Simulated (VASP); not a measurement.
**SiC: geometry relaxation (part 2 of 3)**

Continued. System: SiC (P6₃mc, 4 atoms in the cell). Method: Kohn-Sham DFT of a periodic cell, PBE, VASP PAW PBE potentials, recommended, no spin polarisation (VASP 6.6.1); cutoff 230 eV, 10×10×6 k-mesh, Gaussian smearing of 0.02 eV. The structure was built on a prototype by a generator; it need not be a known phase.

Geometry of the input (Å; fractional positions):
```
3.0800  0.0000  0.0000
-1.5400  2.6674  0.0000
0.0000  0.0000  5.0500
Si 0.3333  0.6667  0.0000
Si 0.6667  0.3333  0.5000
C  0.3333  0.6667  0.3770
C  0.6667  0.3333  0.8770
```

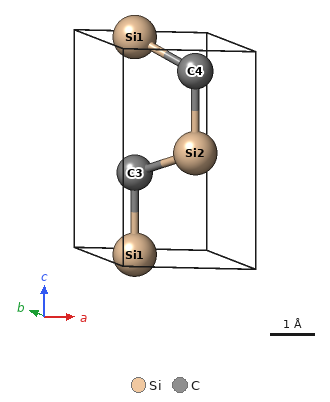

**Figure 1.** The starting structure (ball-and-stick view of the cell of the calculation, seen slightly off an axis; atoms are numbered from 1 in the order of the input).

Parts of OUTCAR, continued
```
   k-points           NKPTS =     56   k-points in BZ     NKDIM =     56   number of bands    NBANDS=     12
   number of dos      NEDOS =    301   number of ions     NIONS =      4
   total plane-waves  NPLWV =   7168
   dimension x,y,z NGX =    16 NGY =   16 NGZ =   28
   dimension x,y,z NGXF=    32 NGYF=   32 NGZF=   56
   ions per type =               2   2
   NGX,Y,Z   is equivalent  to a cutoff of   8.64,  8.64,  9.22 a.u.
   NGXF,Y,Z  is equivalent  to a cutoff of  17.27, 17.27, 18.44 a.u.
 SYSTEM =  unknown system
   PREC   = accura    normal or accurate (medium, high low for compatibility)
   ISTART =      0    job   : 0-new  1-cont  2-samecut
   ICHARG =      2    charge: 1-file 2-atom 10-const
   ISPIN  =      1    spin polarized calculation?
   LNONCOLLINEAR =      F non collinear calculations
   LSORBIT =      F    spin-orbit coupling
   LASPH  =      T    aspherical Exc in radial PAW
   ENCUT  =  230.0 eV  16.90 Ry    4.11 a.u.   3.81  3.81  6.24*2*pi/ulx,y,z
   NELM   =    120;   NELMIN=  2; NELMDL= -5     # of ELM steps
   EDIFF  = 0.1E-05   stopping-criterion for ELM
   LREAL  =      F    real-space projection
   EDIFFG = -.5E-02   stopping-criterion for IOM
   NSW    =     60    number of steps for IOM
   IBRION =      2    ionic relax: 0-MD 1-quasi-New 2-CG
   NFREE  =      1    steps in history (QN), initial steepest desc. (CG)
   ISIF   =      3    stress and relaxation
   ISYM   =      2    0-nonsym 1-usesym 2-fastsym
   POTIM  = 0.5000    time-step for ionic-motion
   TEBEG  =    0.0;   TEEND  =   0.0 temperature during run
   PSTRESS=    0.0 pullay stress
   NELECT =      16.0000    total number of electrons
   NUPDOWN=      -1.0000    fix difference up-down
   EMIN   =  10.00;   EMAX   =-10.00  energy-range for DOS
   EFERMI =   0.00;   METHOD = LEGACY
   ISMEAR =     0;   SIGMA  =   0.02  broadening in eV -4-tet -1-fermi 0-gaus
   EFERMI_NEDOS =   21; number of points for ismear=-14 and -15
   IALGO  =     38    algorithm
   IMIX   =      4    mixing-type and parameters
     AMIX     =   0.40;   BMIX     =  1.00
     AMIX_MAG =   1.60;   BMIX_MAG =  1.00
  volume/ion in A,a.u.               =      10.37        69.99
  Fermi-wavevector in a.u.,A,eV,Ry     =   1.191627  2.251849 19.319932  1.419975
  Thomas-Fermi vector in A             =   2.327684
   LORBIT       =      0    0 simple, 1 ext, 2 COOP (PROOUT), +10 PAW based schemes
   GGA     = PE    functional components
   LHFCALC =     F    Hartree Fock is set to
   AEXX    =    0.0000 exact exchange contribution
   IVDW    =     0    specifies the selected vdW correction
   LEPSILON=     F    determine dielectric tensor
   LRPA    =     F    only Hartree local field effects (RPA)
 conjugate gradient relaxation of ions
 non-spin polarized calculation
 Gauss-broadening in eV      SIGMA  =   0.02
  energy-cutoff  :      230.00
  volume of cell :       41.49
 maximum number of plane-waves:       338
 NGX is ok and might be reduce to    16
   NGX =  7   NGY =  7   NGZ = 13

--------------------------------------- Ionic step        1  -------------------------------------------

 number of electron      15.9999994 magnetization

 Free energy of the ion-electron system (eV)
  ---------------------------------------------------
  ext. energy  EPLUGINS =         0.00000000
  ---------------------------------------------------
  free energy    TOTEN  =       -30.08004401 eV

  energy without entropy =      -30.08004401  energy(sigma->0) =      -30.08004401

------------------------ aborting loop because EDIFF is reached ----------------------------------------

  FORCE on cell =-STRESS in cart. coord.  units (eV):
  Direction    XX          YY          ZZ          XY          YZ          ZX
  --------------------------------------------------------------------------------------
  -------------------------------------------------------------------------------------
  Total       -4.3928189     -4.3928189     -4.4355708      0.0000000     -0.0000000      0.0000000
  in kB     -169.6408507   -169.6408502   -171.2918332      0.0000000     -0.0000000      0.0000000
  external PRESSURE =    -170.1911780 kB  Pullay stress =       0.0000000 kB

 VOLUME and BASIS-vectors are now :
 -----------------------------------------------------------------------------
  energy-cutoff  :      230.00
  volume of cell :       41.49
      direct lattice vectors                 reciprocal lattice vectors
     3.080000000  0.000000000  0.000000000     0.324675325  0.187451386  0.000000000
    -1.540000000  2.667358240  0.000000000     0.000000000  0.374902773  0.000000000
     0.000000000  0.000000000  5.050000000     0.000000000  0.000000000  0.198019802

 POSITION                                       TOTAL-FORCE (eV/Angst)
 -----------------------------------------------------------------------------------
     -0.00000      1.77824      0.00000         0.000000      0.000000      0.118415
      1.54000      0.88912      2.52500        -0.000000     -0.000000      0.118415
     -0.00000      1.77824      1.90385        -0.000000     -0.000000     -0.118415
      1.54000      0.88912      4.42885         0.000000      0.000000     -0.118415
 -----------------------------------------------------------------------------------
    total drift:                               -0.000004      0.000003     -0.000114

  FREE ENERGIE OF THE ION-ELECTRON SYSTEM (eV)
  ---------------------------------------------------
  free  energy   TOTEN  =       -30.0800440113 eV

  energy  without entropy=      -30.0800440113  energy(sigma->0) =      -30.08004401

--------------------------------------- Ionic step        2  -------------------------------------------

 number of electron      16.0000008 magnetization

 E-fermi :  10.3889     XC(G=0): -12.0712

 val. band max:       10.2499722364   @ k =   0.0000   0.0000   0.0000
 cond. band min:      12.3631081174   @ k =   0.3000   0.3000   0.0000
 fundamental gap:      2.1131358810
 Fermi energy:        10.3888680809

 k-point     1 :       0.0000    0.0000    0.0000
  band No.  band energies     occupation
      1      -6.7690      2.00000
      2      -2.5712      2.00000
      3       0.5312      2.00000
      4       8.8755      2.00000
      5       8.8755      2.00000
      6      10.1567      2.00000
      7      10.2500      2.00000
      8      10.2500      2.00000
      9      16.3756      0.00000
     10      17.9010      0.00000
     11      17.9010      0.00000
     12      18.0316      0.00000

 k-point     2 :       0.1000    0.0000    0.0000
  band No.  band energies     occupation
      1      -6.5732      2.00000
      2      -2.4068      2.00000
      3       0.7143      2.00000
      4       7.8422      2.00000
      5       8.5211      2.00000
      6       9.5983      2.00000
      7       9.9913      2.00000
      8      10.1671      2.00000
      9      16.6342      0.00000
     10      17.5906      0.00000
     11      18.3261      0.00000
     12      18.5152      0.00000

 k-point     3 :       0.2000    0.0000    0.0000
  band No.  band energies     occupation
      1      -5.9921      2.00000
      2      -1.9343      2.00000
      3       1.2599      2.00000
      4       5.7131      2.00000
      5       7.8166      2.00000
      6       8.0653      2.00000
      7       9.5261      2.00000
      8       9.8548      2.00000
      9      15.4479      0.00000
     10      17.3131      0.00000
     11      18.9025      0.00000
     12      18.9448      0.00000

 k-point     4 :       0.3000    0.0000    0.0000
  band No.  band energies     occupation
      1      -5.0499      2.00000
      2      -1.2633      2.00000
      3       2.0873      2.00000
      4       3.6005      2.00000
      5       6.2550      2.00000
      6       7.1449      2.00000
      7       8.6052      2.00000
      8       9.4536      2.00000
      9      14.2891      0.00000
     10      15.7192      0.00000
     11      18.6077      0.00000
     12      18.9913      0.00000

 k-point     5 :       0.4000   -0.0000    0.0000
  band No.  band energies     occupation
      1      -3.8344      2.00000
      2      -0.9077      2.00000
      3       1.9428      2.00000
      4       3.4131      2.00000
      5       4.5285      2.00000
      6       6.7090      2.00000
      7       7.3068      2.00000
      8       9.1316      2.00000
      9      13.5273      0.00000
     10      14.8639      0.00000
     11      18.1606      0.00000
     12      18.4928      0.00000

 [... the levels of 18 k-points are left out ...]

 k-point    24 :       0.4000    0.1000    0.1667
  band No.  band energies     occupation
      1      -2.9680      2.00000
      2      -1.1580      2.00000
      3       1.5472      2.00000
      4       3.2982      2.00000
      5       4.8379      2.00000
      6       5.9850      2.00000
      7       7.3153      2.00000
      8       8.1640      2.00000
      9      14.0966      0.00000
     10      14.6014      0.00000
     11      18.0068      0.00000
     12      18.8944      0.00000

 [... further k-points ...]

------------------------ aborting loop because EDIFF is reached ----------------------------------------

  FORCE on cell =-STRESS in cart. coord.  units (eV):
  Direction    XX          YY          ZZ          XY          YZ          ZX
  --------------------------------------------------------------------------------------
  -------------------------------------------------------------------------------------
  Total        7.6102942      7.6102942      7.9493068      0.0000000      0.0000000      0.0000000
  in kB      346.2167555    346.2167546    361.6395303      0.0000000      0.0000000      0.0000000
  external PRESSURE =     351.3576801 kB  Pullay stress =       0.0000000 kB

 VOLUME and BASIS-vectors are now :
 -----------------------------------------------------------------------------
  energy-cutoff  :      230.00
  volume of cell :       35.22
      direct lattice vectors                 reciprocal lattice vectors
     2.916820642  0.000000000  0.000000000     0.342839044  0.197938214  0.000000000
    -1.458410321  2.526040771  0.000000000     0.000000000  0.395876429  0.000000000
    -0.000000000 -0.000000000  4.779845568     0.000000000  0.000000000  0.209211780

 POSITION                                       TOTAL-FORCE (eV/Angst)
 -----------------------------------------------------------------------------------
     -0.00000      1.68403      0.00541         0.000000      0.000000     -0.130249
      1.45841      0.84201      2.39533         0.000000      0.000000     -0.130249
     -0.00000      1.68403      1.79659        -0.000000     -0.000000      0.130249
      1.45841      0.84201      4.18652        -0.000000     -0.000000      0.130249
 -----------------------------------------------------------------------------------
    total drift:                               -0.000004      0.000002     -0.000134

  FREE ENERGIE OF THE ION-ELECTRON SYSTEM (eV)
  ---------------------------------------------------
  free  energy   TOTEN  =       -29.8525298436 eV

  energy  without entropy=      -29.8525298436  energy(sigma->0) =      -29.85252984

--------------------------------------- Ionic step        3  -------------------------------------------

 number of electron      16.0000000 magnetization

------------------------ aborting loop because EDIFF is reached ----------------------------------------

  FORCE on cell =-STRESS in cart. coord.  units (eV):
  Direction    XX          YY          ZZ          XY          YZ          ZX
  --------------------------------------------------------------------------------------
  -------------------------------------------------------------------------------------
  Total       -0.1257114     -0.1257114     -0.1107828      0.0000000      0.0000000     -0.0000000
  in kB       -5.1703328     -5.1703328     -4.5563409      0.0000000      0.0000000     -0.0000000
  external PRESSURE =      -4.9656688 kB  Pullay stress =       0.0000000 kB

 VOLUME and BASIS-vectors are now :
 -----------------------------------------------------------------------------
  energy-cutoff  :      230.00
  volume of cell :       38.96
      direct lattice vectors                 reciprocal lattice vectors
     3.016210103  0.000000000  0.000000000     0.331541891  0.191415800  0.000000000
    -1.508105051  2.612114569  0.000000000     0.000000000  0.382831600  0.000000000
    -0.000000000 -0.000000000  4.944391523     0.000000000  0.000000000  0.202249356

 POSITION                                       TOTAL-FORCE (eV/Angst)
 -----------------------------------------------------------------------------------
     -0.00000      1.74141      0.00199        -0.000000     -0.000000      0.050350
      1.50811      0.87070      2.47419        -0.000000     -0.000000      0.050350
     -0.00000      1.74141      1.86204         0.000000      0.000000     -0.050350
      1.50811      0.87070      4.33424         0.000000      0.000000     -0.050350
 -----------------------------------------------------------------------------------
    total drift:                               -0.000004      0.000002     -0.000504

  FREE ENERGIE OF THE ION-ELECTRON SYSTEM (eV)
  ---------------------------------------------------
  free  energy   TOTEN  =       -30.2259269985 eV

  energy  without entropy=      -30.2259269985  energy(sigma->0) =      -30.22592700

--------------------------------------- Ionic step        4  -------------------------------------------

 number of electron      16.0000000 magnetization

------------------------ aborting loop because EDIFF is reached ----------------------------------------

  FORCE on cell =-STRESS in cart. coord.  units (eV):
  Direction    XX          YY          ZZ          XY          YZ          ZX
  --------------------------------------------------------------------------------------
  -------------------------------------------------------------------------------------
  Total       -0.0121625     -0.0121625      0.0054896      0.0000000      0.0000000      0.0000000
  in kB       -0.5010325     -0.5010325      0.2261423      0.0000000      0.0000000      0.0000000
  external PRESSURE =      -0.2586409 kB  Pullay stress =       0.0000000 kB

 VOLUME and BASIS-vectors are now :
 -----------------------------------------------------------------------------
  energy-cutoff  :      230.00
  volume of cell :       38.89
      direct lattice vectors                 reciprocal lattice vectors
     3.014594760  0.000000000  0.000000000     0.331719544  0.191518368  0.000000000
    -1.507297380  2.610715641  0.000000000     0.000000000  0.383036737  0.000000000
    -0.000000000 -0.000000000  4.941717214     0.000000000  0.000000000  0.202358807

 POSITION                                       TOTAL-FORCE (eV/Angst)
 -----------------------------------------------------------------------------------
     -0.00000      1.74048      0.00205        -0.000000     -0.000000      0.047978
      1.50730      0.87024      2.47291        -0.000000     -0.000000      0.047978
     -0.00000      1.74048      1.86098         0.000000      0.000000     -0.047978
      1.50730      0.87024      4.33184         0.000000      0.000000     -0.047978
 -----------------------------------------------------------------------------------
    total drift:                               -0.000004      0.000002     -0.000034

  FREE ENERGIE OF THE ION-ELECTRON SYSTEM (eV)
  ---------------------------------------------------
  free  energy   TOTEN  =       -30.2260426795 eV

  energy  without entropy=      -30.2260426795  energy(sigma->0) =      -30.22604268
```

(Continued in part 3 of 3.)

Timing: the PBE cell relaxation behind this (4 atoms in its input) took 19 s (wall time) on one MPI rank of Intel Xeon Platinum 8488C (Sapphire Rapids). The command was `mpirun -np 1 vasp_std > vasp.out`. The host was shared with other jobs, which can slow a run.

Checking the settings:

There is a fault in the input of the VASP run above. ENCUT = 230 eV lies below the default cutoff (ENMAX) of the C potential. An incomplete basis shows most in the stress, where it acts as a false pressure (Pulay stress), and so also in a relaxed cell. The usual choice for stresses is about 1.3 times the largest ENMAX.

So the calculation was run again with this line in the INCAR, and nothing else changed:

```
ENCUT = 520
```

|  | first run | second run |
| --- | --- | --- |
| relaxed volume per atom (Å³) | 9.72 | 10.50 |
| relaxed length of the first cell vector (Å) | 3.014 | 3.092 |
| relaxed length of the third cell vector (Å) | 4.945 | 5.074 |
| gap on the k mesh (eV) | 2.30 | 2.46 |

With the change the relaxed volume per atom grows by 0.78 Å³ (8.0 %) and the gap rises by 0.16 eV. As far as this setting goes, the second run's values are the better ones. The other settings and the input cell are as before, and weren't tested.

Both runs used VASP 6.6.1, the later one in a build with local bug fixes that don't change this comparison. The second took 63 s on one core of an Intel Xeon Platinum 8259CL, on a shared host.
